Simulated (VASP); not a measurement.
## Run report: CdO, workfunction calculation

CdO (slab, 4 atoms in the cell), computed with Kohn-Sham DFT of a periodic cell, LDA, VASP PAW LDA potentials, recommended, no spin polarisation (VASP 6.6.1).

The structure derives from an entry of the Crystallography Open Database.

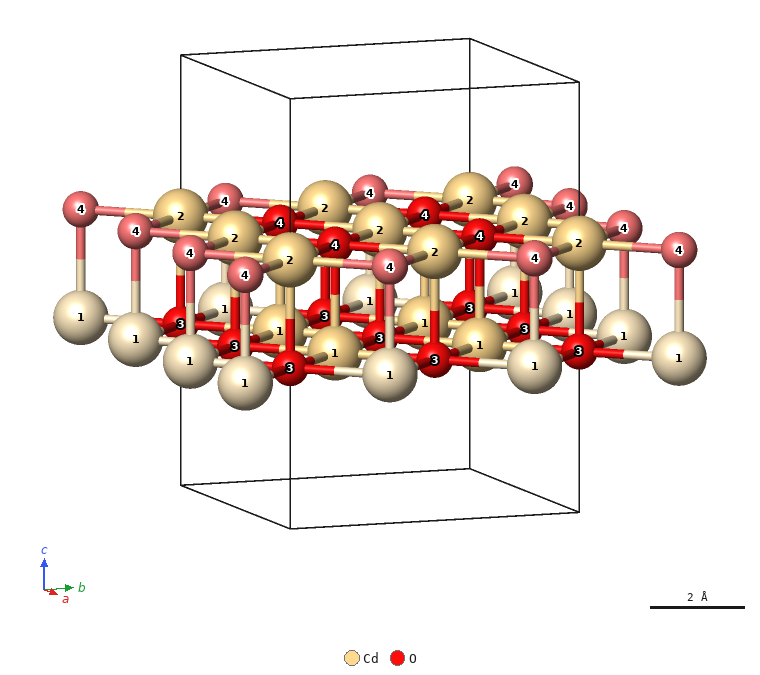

Fig. 1: The input geometry (ball-and-stick view of the 2 × 2 repeat of the cell, with the vacuum cut short, seen slightly off an axis; neighbours outside the cell are drawn fainter; atoms are numbered from 1 in the order of the input). An atom can appear more than once, as a periodic image.

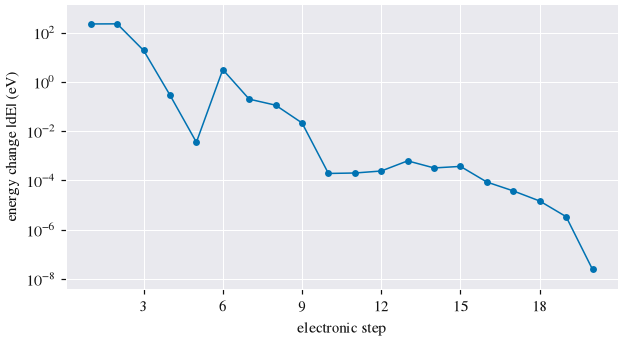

Fig. 2: Convergence of the self-consistent field: energy change |dE| against the electronic step. It takes 20 electronic steps. The density is held fixed in the first few steps, and dE rises again when its update begins.

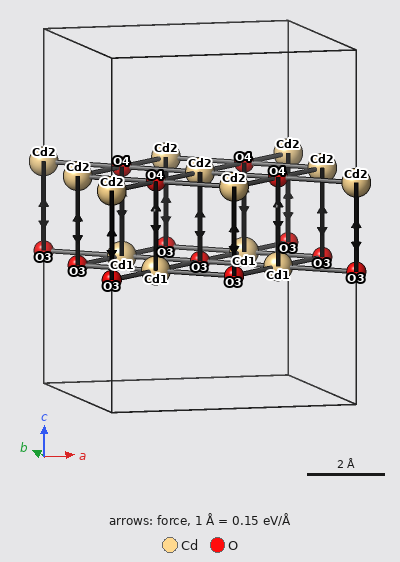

Fig. 3: Forces on the atoms as black arrows (ball-and-stick view of the 2 × 2 repeat of the cell, with the vacuum cut short, seen slightly off an axis; atoms are numbered from 1 in the order of the input). The largest act on Cd1, Cd2 (0.27 eV/Å); O3, O4 (0.21 eV/Å). The geometry is not a stationary point of this energy.

The input that produced these results follows, with the program's output.

## INCAR
```
SYSTEM = CdO
PREC = Accurate
ENCUT = 300
EDIFF = 1E-6
ISMEAR = 1
SIGMA = 0.1
LREAL = .FALSE.
LASPH = .TRUE.
NELM = 100
ALGO = Fast
ISIF = 2
LWAVE = .FALSE.
LCHARG = .TRUE.
LDIPOL = .TRUE.
IDIPOL = 3
DIPOL = 0.5 0.5 0.500
LVHAR = .TRUE.
LVACPOTAV = .TRUE.
KPAR = 2
```

## KPOINTS
```
regular mesh
0
G
  4 4 1
  0 0 0
```

## POSCAR
```
CdO
1.0
    3.3226947650      0.0000000000      0.0000000000
    0.0000000000      3.3226947650      0.0000000000
    0.0000000000      0.0000000000     12.3494999998
Cd O
2 2
Direct
    0.5000000000      0.5000000000      0.4048746913
    1.0000000000      0.0000000000      0.5951253087
    1.0000000000      1.0000000000      0.4048746913
    0.5000000000      0.5000000000      0.5951253087
```

Launch command:
```bash
cat potpaw_LDA.64/Cd/POTCAR potpaw_LDA.64/O/POTCAR > POTCAR
mpirun -np 2 vasp_std > vasp.out
```

## OSZICAR
```
N       E                     dE             d eps       ncg     rms          rms(c)
DAV:   1     0.222481477764E+03    0.22248E+03   -0.13947E+04   272   0.948E+02
DAV:   2    -0.201993850824E+01   -0.22450E+03   -0.21851E+03   320   0.312E+02
DAV:   3    -0.208651887919E+02   -0.18845E+02   -0.18489E+02   300   0.882E+01
DAV:   4    -0.211544508993E+02   -0.28926E+00   -0.28888E+00   294   0.112E+01
DAV:   5    -0.211579870493E+02   -0.35362E-02   -0.35359E-02   306   0.111E+00    0.128E+01
RMM:   6    -0.180130674437E+02    0.31449E+01   -0.12625E+01   285   0.165E+01    0.116E+01
RMM:   7    -0.178149150047E+02    0.19815E+00   -0.93115E-01   289   0.577E+00    0.588E+00
RMM:   8    -0.177020507784E+02    0.11286E+00   -0.39165E-01   288   0.400E+00    0.254E+00
RMM:   9    -0.176805522628E+02    0.21499E-01   -0.50423E-02   305   0.144E+00    0.252E-01
RMM:  10    -0.176807444043E+02   -0.19214E-03   -0.62703E-03   302   0.416E-01    0.270E-01
RMM:  11    -0.176809446797E+02   -0.20028E-03   -0.22060E-03   292   0.305E-01    0.919E-02
RMM:  12    -0.176807031949E+02    0.24148E-03   -0.81951E-04   293   0.137E-01    0.527E-02
RMM:  13    -0.176813258258E+02   -0.62263E-03   -0.17488E-03   327   0.203E-01    0.746E-02
RMM:  14    -0.176816474137E+02   -0.32159E-03   -0.96895E-04   323   0.131E-01    0.788E-02
RMM:  15    -0.176820184716E+02   -0.37106E-03   -0.31458E-04   304   0.865E-02    0.105E-02
RMM:  16    -0.176821044331E+02   -0.85962E-04   -0.44697E-05   300   0.339E-02    0.825E-03
RMM:  17    -0.176821421022E+02   -0.37669E-04   -0.10463E-05   231   0.142E-02    0.253E-03
RMM:  18    -0.176821567507E+02   -0.14648E-04   -0.31427E-06   209   0.642E-03    0.143E-03
RMM:  19    -0.176821601492E+02   -0.33985E-05   -0.18632E-06   199   0.471E-03    0.157E-03
RMM:  20    -0.176821601246E+02    0.24633E-07   -0.19839E-07   115   0.232E-03
   1 F= -.17682160E+02 E0= -.17680569E+02  d E =-.477291E-02
```

## Parts of OUTCAR
```
SYSTEM = CdO
   PREC = Accurate
   ENCUT = 300
   EDIFF = 1E-6
   ISMEAR = 1
   LREAL = .FALSE.
   LASPH = .TRUE.
   NELM = 100
   ISIF = 2

 ion  position               nearest neighbor table
   1  0.500  0.500  0.405-   4 2.35   3 2.35   3 2.35   3 2.35   3 2.35   2 3.32   2 3.32   2 3.32
                             2 3.32
   2  0.000  0.000  0.595-   3 2.35   4 2.35   4 2.35   4 2.35   4 2.35   1 3.32   1 3.32   1 3.32
                             1 3.32
   3  0.000  0.000  0.405-   2 2.35   1 2.35   1 2.35   1 2.35   1 2.35
   4  0.500  0.500  0.595-   1 2.35   2 2.35   2 2.35   2 2.35   2 2.35

  LATTYP: Found a simple tetragonal cell.
 ALAT       =     3.3226947650
 C/A-ratio  =     3.7167121488

  Lattice vectors:

 A1 = (   3.3226947650,   0.0000000000,   0.0000000000)
 A2 = (   0.0000000000,   3.3226947650,   0.0000000000)
 A3 = (   0.0000000000,   0.0000000000,  12.3494999998)

Analysis of symmetry for initial positions (statically):
=====================================================================
 Subroutine PRICEL returns:
 Original cell was already a primitive cell.

 Routine SETGRP: Setting up the symmetry group for a
 simple tetragonal supercell.

 Subroutine GETGRP returns: Found 16 space group operations
 (whereof  8 operations were pure point group operations)
 out of a pool of 16 trial point group operations.

The static configuration has the point symmetry C_4v.
 The point group associated with its full space group is D_4h.

Analysis of symmetry for dynamics (positions and initial velocities):
=====================================================================
 Subroutine PRICEL returns:
 Original cell was already a primitive cell.

 Routine SETGRP: Setting up the symmetry group for a
 simple tetragonal supercell.

 Subroutine GETGRP returns: Found 16 space group operations
 (whereof  8 operations were pure point group operations)
 out of a pool of 16 trial point group operations.

The dynamic configuration has the point symmetry C_4v.
 The point group associated with its full space group is D_4h.

 Subroutine INISYM returns: Found 16 space group operations
 (whereof  8 operations are pure point group operations),
 and found     1 'primitive' translations

----------------------------------------------------------------------------------------

                                     Primitive cell

  volume of cell :     136.3422

  direct lattice vectors                    reciprocal lattice vectors
     3.322694765  0.000000000  0.000000000     0.300960537  0.000000000  0.000000000
     0.000000000  3.322694765  0.000000000     0.000000000  0.300960537  0.000000000
     0.000000000  0.000000000 12.349500000     0.000000000  0.000000000  0.080974938

  length of vectors
     3.322694765  3.322694765 12.349500000     0.300960537  0.300960537  0.080974938

  position of ions in fractional coordinates (direct lattice)
     0.500000000  0.500000000  0.404874691
     0.000000000  0.000000000  0.595125309
     0.000000000  0.000000000  0.404874691
     0.500000000  0.500000000  0.595125309

  ion indices of the primitive-cell ions
   primitive index   ion index
                 1           1
                 2           2
                 3           3
                 4           4

----------------------------------------------------------------------------------------

 KPOINTS: regular mesh

Automatic generation of k-mesh.
 Grid dimensions read from file:
 generate k-points for:    4    4    1

 Generating k-lattice:

  Cartesian coordinates                     Fractional coordinates (reciprocal lattice)
     0.075240134  0.000000000  0.000000000     0.250000000  0.000000000  0.000000000
     0.000000000  0.075240134  0.000000000     0.000000000  0.250000000  0.000000000
     0.000000000  0.000000000  0.080974938     0.000000000  0.000000000  1.000000000

  Length of vectors
     0.075240134  0.075240134  0.080974938

  Shift w.r.t. Gamma in fractional coordinates (k-lattice)
     0.000000000  0.000000000  0.000000000

 Subroutine IBZKPT returns following result:
 ===========================================

 Found      6 irreducible k-points:

 Following reciprocal coordinates:
            Coordinates               Weight
  0.000000  0.000000  0.000000      1.000000
  0.250000  0.000000  0.000000      4.000000
  0.500000  0.000000  0.000000      2.000000
  0.250000  0.250000  0.000000      4.000000
  0.500000  0.250000  0.000000      4.000000
  0.500000  0.500000  0.000000      1.000000
   k-points           NKPTS =      6   k-points in BZ     NKDIM =      6   number of bands    NBANDS=     22
   number of dos      NEDOS =    301   number of ions     NIONS =      4
   total plane-waves  NPLWV =  28000
   dimension x,y,z NGX =    20 NGY =   20 NGZ =   70
   dimension x,y,z NGXF=    40 NGYF=   40 NGZF=  140
   ions per type =               2   2
   NGX,Y,Z   is equivalent  to a cutoff of  10.01, 10.01,  9.42 a.u.
   NGXF,Y,Z  is equivalent  to a cutoff of  20.01, 20.01, 18.85 a.u.
 SYSTEM =  CdO
   PREC   = accura    normal or accurate (medium, high low for compatibility)
   ISTART =      0    job   : 0-new  1-cont  2-samecut
   ICHARG =      2    charge: 1-file 2-atom 10-const
   ISPIN  =      1    spin polarized calculation?
   LNONCOLLINEAR =      F non collinear calculations
   LSORBIT =      F    spin-orbit coupling
   LASPH  =      T    aspherical Exc in radial PAW
   ENCUT  =  300.0 eV  22.05 Ry    4.70 a.u.   4.69  4.69 17.44*2*pi/ulx,y,z
   NELM   =    100;   NELMIN=  2; NELMDL= -5     # of ELM steps
   EDIFF  = 0.1E-05   stopping-criterion for ELM
   LREAL  =      F    real-space projection
   EDIFFG = 0.1E-04   stopping-criterion for IOM
   NSW    =      0    number of steps for IOM
   IBRION =     -1    ionic relax: 0-MD 1-quasi-New 2-CG
   NFREE  =      0    steps in history (QN), initial steepest desc. (CG)
   ISIF   =      2    stress and relaxation
   ISYM   =      2    0-nonsym 1-usesym 2-fastsym
   POTIM  = 0.5000    time-step for ionic-motion
   TEBEG  =    0.0;   TEEND  =   0.0 temperature during run
   PSTRESS=    0.0 pullay stress
   NELECT =      36.0000    total number of electrons
   NUPDOWN=      -1.0000    fix difference up-down
   EMIN   =  10.00;   EMAX   =-10.00  energy-range for DOS
   EFERMI =   0.00;   METHOD = LEGACY
   ISMEAR =     1;   SIGMA  =   0.10  broadening in eV -4-tet -1-fermi 0-gaus
   EFERMI_NEDOS =   21; number of points for ismear=-14 and -15
   IALGO  =     68    algorithm
   IMIX   =      4    mixing-type and parameters
     AMIX     =   0.40;   BMIX     =  1.00
     AMIX_MAG =   1.60;   BMIX_MAG =  1.00
  volume/ion in A,a.u.               =      34.09       230.02
  Fermi-wavevector in a.u.,A,eV,Ry     =   1.050265  1.984713 15.007997  1.103057
  Thomas-Fermi vector in A             =   2.185261
   LORBIT       =      0    0 simple, 1 ext, 2 COOP (PROOUT), +10 PAW based schemes
   GGA     = CA    functional components
   LHFCALC =     F    Hartree Fock is set to
   AEXX    =    0.0000 exact exchange contribution
   IVDW    =     0    specifies the selected vdW correction
   LEPSILON=     F    determine dielectric tensor
   LRPA    =     F    only Hartree local field effects (RPA)
 non-spin polarized calculation
 RMM-DIIS sequential band-by-band and
 Methfessel and Paxton  Order N= 1 SIGMA  =   0.10
  energy-cutoff  :      300.00
  volume of cell :      136.34
 maximum number of plane-waves:      1639
 NGX is ok and might be reduce to    20
   NGX =  9   NGY =  9   NGZ = 35

 dipolmoment           0.000000      0.000000      0.000000 electrons x Angstroem

 number of electron      35.9999934 magnetization

 dipolmoment           0.000000      0.000000     -0.000000 electrons x Angstroem

 Free energy of the ion-electron system (eV)
  ---------------------------------------------------
  ext. energy  EPLUGINS =         0.00000000
  ---------------------------------------------------
  free energy    TOTEN  =       -17.68216012 eV

  energy without entropy =      -17.67738722  energy(sigma->0) =      -17.68056916

 E-fermi :  -2.6755     XC(G=0):  -5.8406     alpha+bet : -3.2741

 val. band max:       -2.7065441242   @ k =   0.5000   0.0000   0.0000
 cond. band min:      -0.6012256395   @ k =   0.0000   0.0000   0.0000
 fundamental gap:      2.1053184847
 Fermi energy:        -2.6755055675

 k-point     1 :       0.0000    0.0000    0.0000
  band No.  band energies     occupation
      1     -19.4798      2.00000
      2     -19.1153      2.00000
      3      -9.8393      2.00000
      4      -9.6061      2.00000
      5      -9.4976      2.00000
      6      -9.3909      2.00000
      7      -9.3909      2.00000
      8      -9.1361      2.00000
      9      -9.1153      2.00000
     10      -9.0332      2.00000
     11      -9.0332      2.00000
     12      -9.0009      2.00000
     13      -5.8161      2.00000
     14      -4.6804      2.00000
     15      -4.6804      2.00000
     16      -4.5631      2.00000
     17      -4.1973      2.00000
     18      -4.1973      2.00000
     19      -2.7613      2.00666
     20      -0.6012      0.00000
     21       2.0678      0.00000
     22       2.9985      0.00000

 k-point     2 :       0.2500    0.0000    0.0000
  band No.  band energies     occupation
      1     -19.2360      2.00000
      2     -18.9674      2.00000
      3      -9.8977      2.00000
      4      -9.7517      2.00000
      5      -9.6099      2.00000
      6      -9.6079      2.00000
      7      -9.5743      2.00000
      8      -9.5722      2.00000
      9      -9.2001      2.00000
     10      -9.1648      2.00000
     11      -9.1520      2.00000
     12      -9.0109      2.00000
     13      -6.0873      2.00000
     14      -5.9542      2.00000
     15      -4.5211      2.00000
     16      -3.7276      2.00000
     17      -3.5178      2.00000
     18      -3.3846      2.00000
     19      -0.5792      0.00000
     20       0.2391      0.00000
     21       2.6965      0.00000
     22       3.9677      0.00000

 k-point     3 :       0.5000    0.0000    0.0000
  band No.  band energies     occupation
      1     -18.8932      2.00000
      2     -18.8932      2.00000
      3     -10.1719      2.00000
      4     -10.1719      2.00000
      5      -9.9522      2.00000
      6      -9.9522      2.00000
      7      -9.7561      2.00000
      8      -9.7561      2.00000
      9      -9.1048      2.00000
     10      -9.1048      2.00000
     11      -9.0121      2.00000
     12      -9.0121      2.00000
     13      -6.3493      2.00000
     14      -6.3493      2.00000
     15      -3.6036      2.00000
     16      -3.6036      2.00000
     17      -2.7065      1.49834
     18      -2.7065      1.49834
     19       1.9973      0.00000
     20       1.9973      0.00000
     21       2.3856      0.00000
     22       2.3856      0.00000

 k-point     4 :       0.2500    0.2500    0.0000
  band No.  band energies     occupation
      1     -19.1103      2.00000
      2     -18.9175      2.00000
      3      -9.9004      2.00000
      4      -9.8014      2.00000
      5      -9.7094      2.00000
      6      -9.6427      2.00000
      7      -9.4538      2.00000
      8      -9.3750      2.00000
      9      -9.3737      2.00000
     10      -9.0928      2.00000
     11      -9.0427      2.00000
     12      -8.8837      2.00000
     13      -5.8070      2.00000
     14      -5.3971      2.00000
     15      -5.2758      2.00000
     16      -4.5850      2.00000
     17      -4.1459      2.00000
     18      -3.2437      2.00000
     19       0.7350      0.00000
     20       1.1954      0.00000
     21       3.4081      0.00000
     22       4.4193      0.00000

 k-point     5 :       0.5000    0.2500    0.0000
  band No.  band energies     occupation
      1     -18.9261      2.00000
      2     -18.9261      2.00000
      3      -9.8397      2.00000
      4      -9.8397      2.00000
      5      -9.6093      2.00000
      6      -9.6093      2.00000
      7      -9.4491      2.00000
      8      -9.4491      2.00000
      9      -9.1437      2.00000
     10      -9.1437      2.00000
     11      -8.9419      2.00000
     12      -8.9419      2.00000
     13      -6.2618      2.00000
     14      -6.2618      2.00000
     15      -4.3339      2.00000
     16      -4.3339      2.00000
     17      -3.7791      2.00000
     18      -3.7791      2.00000
     19       1.7048      0.00000
     20       1.7048      0.00000
     21       3.8177      0.00000
     22       3.8177      0.00000

 k-point     6 :       0.5000    0.5000    0.0000
  band No.  band energies     occupation
      1     -18.9529      2.00000
      2     -18.9529      2.00000
      3      -9.7829      2.00000
      4      -9.7829      2.00000
      5      -9.2648      2.00000
      6      -9.2648      2.00000
      7      -9.1740      2.00000
      8      -9.1740      2.00000
      9      -8.7995      2.00000
     10      -8.7995      2.00000
     11      -8.5577      2.00000
     12      -8.5577      2.00000
     13      -6.3975      2.00000
     14      -6.3975      2.00000
     15      -5.3948      2.00000
     16      -5.3948      2.00000
     17      -4.2379      2.00000
     18      -4.2379      2.00000
     19       0.8647      0.00000
     20       0.8647      0.00000
     21       5.9240      0.00000
     22       5.9249      0.00000

------------------------ aborting loop because EDIFF is reached ----------------------------------------

  FORCE on cell =-STRESS in cart. coord.  units (eV):
  Direction    XX          YY          ZZ          XY          YZ          ZX
  --------------------------------------------------------------------------------------
  -------------------------------------------------------------------------------------
  Total      -15.0473909    -15.0473909    -10.4124393      0.0000000      0.0000000      0.0000000
  in kB     -176.8241244   -176.8241244   -122.3581197      0.0000000      0.0000000      0.0000000
  external PRESSURE =    -158.6687895 kB  Pullay stress =       0.0000000 kB

 VOLUME and BASIS-vectors are now :
 -----------------------------------------------------------------------------
  energy-cutoff  :      300.00
  volume of cell :      136.34
      direct lattice vectors                 reciprocal lattice vectors
     3.322694765  0.000000000  0.000000000     0.300960537  0.000000000  0.000000000
     0.000000000  3.322694765  0.000000000     0.000000000  0.300960537  0.000000000
     0.000000000  0.000000000 12.349500000     0.000000000  0.000000000  0.080974938

 POSITION                                       TOTAL-FORCE (eV/Angst)
 -----------------------------------------------------------------------------------
      1.66135      1.66135      5.00000        -0.000000      0.000000      0.272070
      0.00000      0.00000      7.34950         0.000000     -0.000000     -0.272070
      0.00000      0.00000      5.00000        -0.000000     -0.000000      0.210787
      1.66135      1.66135      7.34950        -0.000000      0.000000     -0.210787
 -----------------------------------------------------------------------------------
    total drift:                               -0.000000      0.000000     -0.000000

  FREE ENERGIE OF THE ION-ELECTRON SYSTEM (eV)
  ---------------------------------------------------
  free  energy   TOTEN  =       -17.6821601246 eV

  energy  without entropy=      -17.6773872193  energy(sigma->0) =      -17.68056916

 vacuum level on the upper side and lower side of the slab         2.739         2.739
```

## CONTCAR
```
CdO
   1.00000000000000
     3.3226947650000001    0.0000000000000000    0.0000000000000000
     0.0000000000000000    3.3226947650000001    0.0000000000000000
     0.0000000000000000    0.0000000000000000   12.3494999998000008
  Cd              O
     2     2
Direct
     0.5000000000000000    0.5000000000000000    0.4048746913000016
     0.0000000000000000    0.0000000000000000    0.5951253086999984
     0.0000000000000000    0.0000000000000000    0.4048746913000016
     0.5000000000000000    0.5000000000000000    0.5951253086999984

  0.00000000E+00  0.00000000E+00  0.00000000E+00
  0.00000000E+00  0.00000000E+00  0.00000000E+00
  0.00000000E+00  0.00000000E+00  0.00000000E+00
  0.00000000E+00  0.00000000E+00  0.00000000E+00
```

## Key numbers

- outcome: converged
- electrons treated: 36
- free energy: −17.6822 eV
- gap on the k-point mesh: none (metallic)
- largest force (length of the vector): 0.272 eV/Å
- hardware: 2 threads of Intel Xeon @ 2.90GHz (Ice Lake), 360 GiB of memory available, shared host
- wall time: 13 s (CPU time 23 s)
- peak memory: 0.13 GiB

A closer look at the VASP input:

There is a fault in the input of the VASP run above. ENCUT = 300 eV lies below the default cutoff (ENMAX) of the O potential. An incomplete basis shows most in the stress, where it acts as a false pressure (Pulay stress), and so also in a relaxed cell. The usual choice for stresses is about 1.3 times the largest ENMAX.

So the calculation was run again with this line in the INCAR, all else as before:

```
ENCUT = 520
```

|  | first run | second run |
| --- | --- | --- |
| pressure (GPa) | -15.87 | -4.90 |
| largest force on an atom (eV/Å) | 0.272 | 0.256 |

With the change the pressure rises by 10.97 GPa. As far as this setting goes, the second run's values are the better ones. The other settings and the input cell are as before, and weren't tested.

Both runs used VASP 6.6.1, the later one in a build with local bug fixes that don't change this comparison. The second took 22 s on one core of an Intel Xeon Platinum 8375C, on a shared host.
